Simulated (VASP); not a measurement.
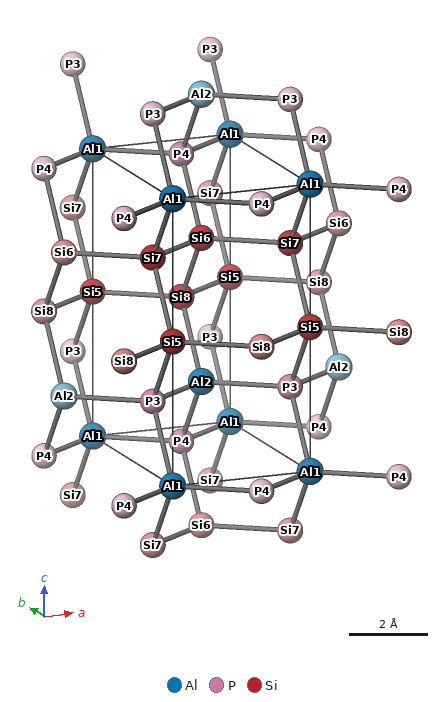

Fig. 1: The structure as given in the input (ball-and-stick view of the cell of the calculation, seen slightly off an axis; neighbours outside the cell are drawn fainter; atoms are numbered from 1 in the order of the input). Near neighbours in the crystal (not all of them lie inside the picture): Al has 3 P at 2.36 to 2.37 Å and 1 Si at 2.35 to 2.37 Å; P has 3 Al at 2.36 to 2.37 Å and 1 Si at 2.35 to 2.37 Å; Si has 1 P at 2.35 to 2.37 Å and 3 Si at 2.35 to 2.36 Å; Si has 1 Al at 2.35 to 2.37 Å and 3 Si at 2.35 to 2.36 Å.

# Potential calculation of AlSi$_{2}$P (part 1 of 2)

AlSi$_{2}$P (interface cell, 8 atoms in the cell), computed with Kohn-Sham DFT of a periodic cell, LDA, VASP PAW LDA potentials, recommended, no spin polarisation (VASP 6.6.1).

INCAR:
```
SYSTEM = AlSi2P
ALGO = Normal
EDIFF = 1E-7
ENCUT = 220
GGA = CA
ISIF = 2
ISMEAR = 0
KPAR = 2
LASPH = .TRUE.
LCHARG = .TRUE.
LREAL = .FALSE.
LVHAR = .TRUE.
LWAVE = .FALSE.
NELM = 60
PREC = Accurate
SIGMA = 0.05
```

KPOINTS:
```
k-points
0
G
  3 2 2
  0 0 0
```

POSCAR:
```
AlSi2P
1.0
    3.8596256218      0.0000000000      0.0000000000
    0.0000000000      5.4583349000      0.0000000000
    0.0000000000      0.0000000000      7.7193244698
Al P Si
2 2 4
Direct
    0.0000000000      0.0000000000      0.0000000000
    0.5000000000      0.5000000000      0.2514744079
    0.0000000000      0.2500000000      0.2514744079
    0.5000000000      0.7500000000      0.0000000000
    0.0000000000      0.0000000000      0.5029488158
    0.5000000000      0.5000000000      0.7514744079
    0.0000000000      0.2500000000      0.7514744079
    0.5000000000      0.7500000000      0.5029488158
```

Launch command:
```bash
cat potpaw_LDA.64/Al/POTCAR potpaw_LDA.64/P/POTCAR potpaw_LDA.64/Si/POTCAR > POTCAR
mpirun -np 2 vasp_std > vasp.out
```

OSZICAR:
```
N       E                     dE             d eps       ncg     rms          rms(c)
DAV:   1     0.410096296839E+02    0.41010E+02   -0.72756E+03   336   0.610E+02
DAV:   2    -0.422129817236E+02   -0.83223E+02   -0.79380E+02   442   0.128E+02
DAV:   3    -0.465264886874E+02   -0.43135E+01   -0.42266E+01   419   0.302E+01
DAV:   4    -0.466049860027E+02   -0.78497E-01   -0.78353E-01   422   0.476E+00
DAV:   5    -0.466069555109E+02   -0.19695E-02   -0.19690E-02   422   0.644E-01    0.116E+01
DAV:   6    -0.456119093663E+02    0.99505E+00   -0.12108E+00   396   0.434E+00    0.724E+00
DAV:   7    -0.452979843155E+02    0.31393E+00   -0.10364E+00   419   0.413E+00    0.139E+00
DAV:   8    -0.452875919718E+02    0.10392E-01   -0.83050E-02   391   0.142E+00    0.481E-01
DAV:   9    -0.452876070030E+02   -0.15031E-04   -0.41295E-03   427   0.363E-01    0.127E-01
DAV:  10    -0.452876310001E+02   -0.23997E-04   -0.49741E-04   396   0.109E-01    0.599E-02
DAV:  11    -0.452876494325E+02   -0.18432E-04   -0.29110E-05   419   0.309E-02    0.271E-02
DAV:  12    -0.452876540873E+02   -0.46548E-05   -0.90396E-06   406   0.178E-02    0.112E-02
DAV:  13    -0.452876539290E+02    0.15835E-06   -0.88966E-07   424   0.487E-03    0.225E-03
DAV:  14    -0.452876539414E+02   -0.12434E-07   -0.92596E-08   273   0.179E-03
   1 F= -.45287654E+02 E0= -.45287654E+02  d E =-.661250E-12
```

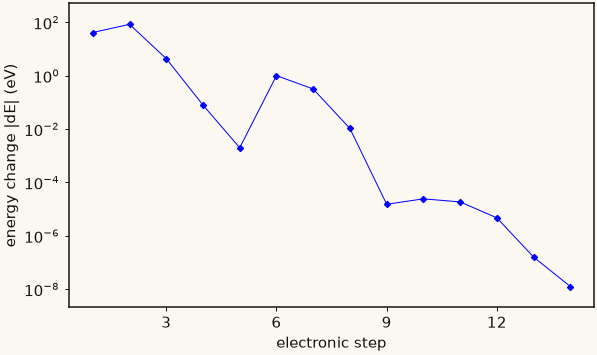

Fig. 2: Convergence of the self-consistent field: energy change |dE| against the electronic step. It takes 14 electronic steps. The density is held fixed in the first few steps, and dE rises again when its update begins.

Parts of OUTCAR:
```
SYSTEM = AlSi2P
   EDIFF = 1E-7
   ENCUT = 220
   GGA = CA
   ISIF = 2
   ISMEAR = 0
   LASPH = .TRUE.
   LREAL = .FALSE.
   NELM = 60
   PREC = Accurate

 ion  position               nearest neighbor table
   1  0.000  0.000  0.000-   7 2.35   4 2.36   4 2.36   3 2.37
   2  0.500  0.500  0.251-   3 2.36   3 2.36   8 2.37   4 2.37
   3  0.000  0.250  0.251-   2 2.36   2 2.36   5 2.37   1 2.37
   4  0.500  0.750  0.000-   6 2.35   1 2.36   1 2.36   2 2.37
   5  0.000  0.000  0.503-   7 2.35   8 2.36   8 2.36   3 2.37
   6  0.500  0.500  0.751-   4 2.35   8 2.35   7 2.36   7 2.36
   7  0.000  0.250  0.751-   1 2.35   5 2.35   6 2.36   6 2.36
   8  0.500  0.750  0.503-   6 2.35   5 2.36   5 2.36   2 2.37

  LATTYP: Found a simple orthorhombic cell.
 ALAT       =     3.8596256218
 B/A-ratio  =     1.4142135624
 C/A-ratio  =     2.0000189724

  Lattice vectors:

 A1 = (   3.8596256218,   0.0000000000,   0.0000000000)
 A2 = (   0.0000000000,   5.4583349000,   0.0000000000)
 A3 = (   0.0000000000,   0.0000000000,   7.7193244698)

Analysis of symmetry for initial positions (statically):
=====================================================================
 Subroutine PRICEL returns:
 Original cell was already a primitive cell.

 Routine SETGRP: Setting up the symmetry group for a
 simple orthorhombic supercell.

 Subroutine GETGRP returns: Found  2 space group operations
 (whereof  2 operations were pure point group operations)
 out of a pool of  8 trial point group operations.

The static configuration has the point symmetry C_1h.

Analysis of symmetry for dynamics (positions and initial velocities):
=====================================================================
 Subroutine PRICEL returns:
 Original cell was already a primitive cell.

 Routine SETGRP: Setting up the symmetry group for a
 simple orthorhombic supercell.

 Subroutine GETGRP returns: Found  2 space group operations
 (whereof  2 operations were pure point group operations)
 out of a pool of  8 trial point group operations.

The dynamic configuration has the point symmetry C_1h.

 Subroutine INISYM returns: Found  2 space group operations
 (whereof  2 operations are pure point group operations),
 and found     1 'primitive' translations

----------------------------------------------------------------------------------------

                                     Primitive cell

  volume of cell :     162.6240

  direct lattice vectors                    reciprocal lattice vectors
     3.859625622  0.000000000  0.000000000     0.259092487  0.000000000  0.000000000
     0.000000000  5.458334900  0.000000000     0.000000000  0.183206054  0.000000000
     0.000000000  0.000000000  7.719324470     0.000000000  0.000000000  0.129545014

  length of vectors
     3.859625622  5.458334900  7.719324470     0.259092487  0.183206054  0.129545014

  position of ions in fractional coordinates (direct lattice)
     0.000000000  0.000000000  0.000000000
     0.500000000  0.500000000  0.251474408
     0.000000000  0.250000000  0.251474408
     0.500000000  0.750000000  0.000000000
     0.000000000  0.000000000  0.502948816
     0.500000000  0.500000000  0.751474408
     0.000000000  0.250000000  0.751474408
     0.500000000  0.750000000  0.502948816

  ion indices of the primitive-cell ions
   primitive index   ion index
                 1           1
                 2           2
                 3           3
                 4           4
                 5           5
                 6           6
                 7           7
                 8           8

----------------------------------------------------------------------------------------

 KPOINTS: k-points

Automatic generation of k-mesh.
 Grid dimensions read from file:
 generate k-points for:    3    2    2

 Generating k-lattice:

  Cartesian coordinates                     Fractional coordinates (reciprocal lattice)
     0.086364162  0.000000000  0.000000000     0.333333333  0.000000000  0.000000000
     0.000000000  0.091603027  0.000000000     0.000000000  0.500000000  0.000000000
     0.000000000  0.000000000  0.064772507     0.000000000  0.000000000  0.500000000

  Length of vectors
     0.086364162  0.091603027  0.064772507

  Shift w.r.t. Gamma in fractional coordinates (k-lattice)
     0.000000000  0.000000000  0.000000000

 Subroutine IBZKPT returns following result:
 ===========================================

 Found      8 irreducible k-points:

 Following reciprocal coordinates:
            Coordinates               Weight
  0.000000  0.000000  0.000000      1.000000
  0.333333  0.000000  0.000000      2.000000
  0.000000  0.500000  0.000000      1.000000
  0.333333  0.500000  0.000000      2.000000
  0.000000  0.000000  0.500000      1.000000
  0.333333  0.000000  0.500000      2.000000
  0.000000  0.500000  0.500000      1.000000
  0.333333  0.500000  0.500000      2.000000
   k-points           NKPTS =      8   k-points in BZ     NKDIM =      8   number of bands    NBANDS=     21
   number of dos      NEDOS =    301   number of ions     NIONS =      8
   total plane-waves  NPLWV =  22400
   dimension x,y,z NGX =    20 NGY =   28 NGZ =   40
   dimension x,y,z NGXF=    40 NGYF=   56 NGZF=   80
   ions per type =               2   2   4
   NGX,Y,Z   is equivalent  to a cutoff of   8.61,  8.53,  8.61 a.u.
   NGXF,Y,Z  is equivalent  to a cutoff of  17.23, 17.06, 17.23 a.u.
 SYSTEM =  AlSi2P
   PREC   = accura    normal or accurate (medium, high low for compatibility)
   ISTART =      0    job   : 0-new  1-cont  2-samecut
   ICHARG =      2    charge: 1-file 2-atom 10-const
   ISPIN  =      1    spin polarized calculation?
   LNONCOLLINEAR =      F non collinear calculations
   LSORBIT =      F    spin-orbit coupling
   LASPH  =      T    aspherical Exc in radial PAW
   ENCUT  =  220.0 eV  16.17 Ry    4.02 a.u.   4.67  6.60  9.34*2*pi/ulx,y,z
   NELM   =     60;   NELMIN=  2; NELMDL= -5     # of ELM steps
   EDIFF  = 0.1E-06   stopping-criterion for ELM
   LREAL  =      F    real-space projection
   EDIFFG = 0.1E-05   stopping-criterion for IOM
   NSW    =      0    number of steps for IOM
   IBRION =     -1    ionic relax: 0-MD 1-quasi-New 2-CG
   NFREE  =      0    steps in history (QN), initial steepest desc. (CG)
   ISIF   =      2    stress and relaxation
   ISYM   =      2    0-nonsym 1-usesym 2-fastsym
   POTIM  = 0.5000    time-step for ionic-motion
   TEBEG  =    0.0;   TEEND  =   0.0 temperature during run
   PSTRESS=    0.0 pullay stress
   NELECT =      32.0000    total number of electrons
   NUPDOWN=      -1.0000    fix difference up-down
   EMIN   =  10.00;   EMAX   =-10.00  energy-range for DOS
   EFERMI =   0.00;   METHOD = LEGACY
   ISMEAR =     0;   SIGMA  =   0.05  broadening in eV -4-tet -1-fermi 0-gaus
   EFERMI_NEDOS =   21; number of points for ismear=-14 and -15
   IALGO  =     38    algorithm
   IMIX   =      4    mixing-type and parameters
     AMIX     =   0.40;   BMIX     =  1.00
     AMIX_MAG =   1.60;   BMIX_MAG =  1.00
  volume/ion in A,a.u.               =      20.33       137.18
  Fermi-wavevector in a.u.,A,eV,Ry     =   0.952204  1.799404 12.336296  0.906692
  Thomas-Fermi vector in A             =   2.080745
   LORBIT       =      0    0 simple, 1 ext, 2 COOP (PROOUT), +10 PAW based schemes
   GGA     = CA    functional components
   LHFCALC =     F    Hartree Fock is set to
   AEXX    =    0.0000 exact exchange contribution
   IVDW    =     0    specifies the selected vdW correction
   LEPSILON=     F    determine dielectric tensor
   LRPA    =     F    only Hartree local field effects (RPA)
 non-spin polarized calculation
 Gauss-broadening in eV      SIGMA  =   0.05
  energy-cutoff  :      220.00
  volume of cell :      162.62
 maximum number of plane-waves:      1223
 NGX is ok and might be reduce to    20
   NGX =  9   NGY = 13   NGZ = 19

 number of electron      31.9999996 magnetization

 Free energy of the ion-electron system (eV)
  ---------------------------------------------------
  ext. energy  EPLUGINS =         0.00000000
  ---------------------------------------------------
  free energy    TOTEN  =       -45.28765394 eV

  energy without entropy =      -45.28765394  energy(sigma->0) =      -45.28765394

 E-fermi :   5.5400     XC(G=0):  -9.4975     alpha+bet :-11.6990

 val. band max:        5.3054792640   @ k =   0.0000   0.0000   0.0000
 cond. band min:       6.0953431776   @ k =   0.0000   0.0000   0.0000
 fundamental gap:      0.7898639136
 Fermi energy:         5.5399554921
```

Cost: the VASP run behind this (8 atoms in its input) took 5.2 s of wall time on 2 MPI ranks of Intel Xeon Platinum 8259CL (Skylake/Cascade Lake). The host was shared, so the time is rough.

A second look at the settings:

A setting needs another look in the VASP run above. ENCUT = 220 eV lies below the default cutoff (ENMAX) of the P potential. An incomplete basis shows most in the stress, where it acts as a false pressure (Pulay stress), and so also in a relaxed cell. The usual choice for stresses is about 1.3 times the largest ENMAX.

The run was repeated with this line in the INCAR, all else as before:

```
ENCUT = 340
```

|  | first run | second run |
| --- | --- | --- |
| pressure (GPa) | -1.28 | -0.92 |

With the change the pressure rises by 0.36 GPa. As far as this setting goes, the second run's values are the better ones. The other settings and the input cell are as before, and weren't tested.

Both runs used VASP 6.6.1, the later one in a build with local bug fixes that don't change this comparison. The second took 10 s on one core of an Intel Xeon 6975P-C, on a shared host.
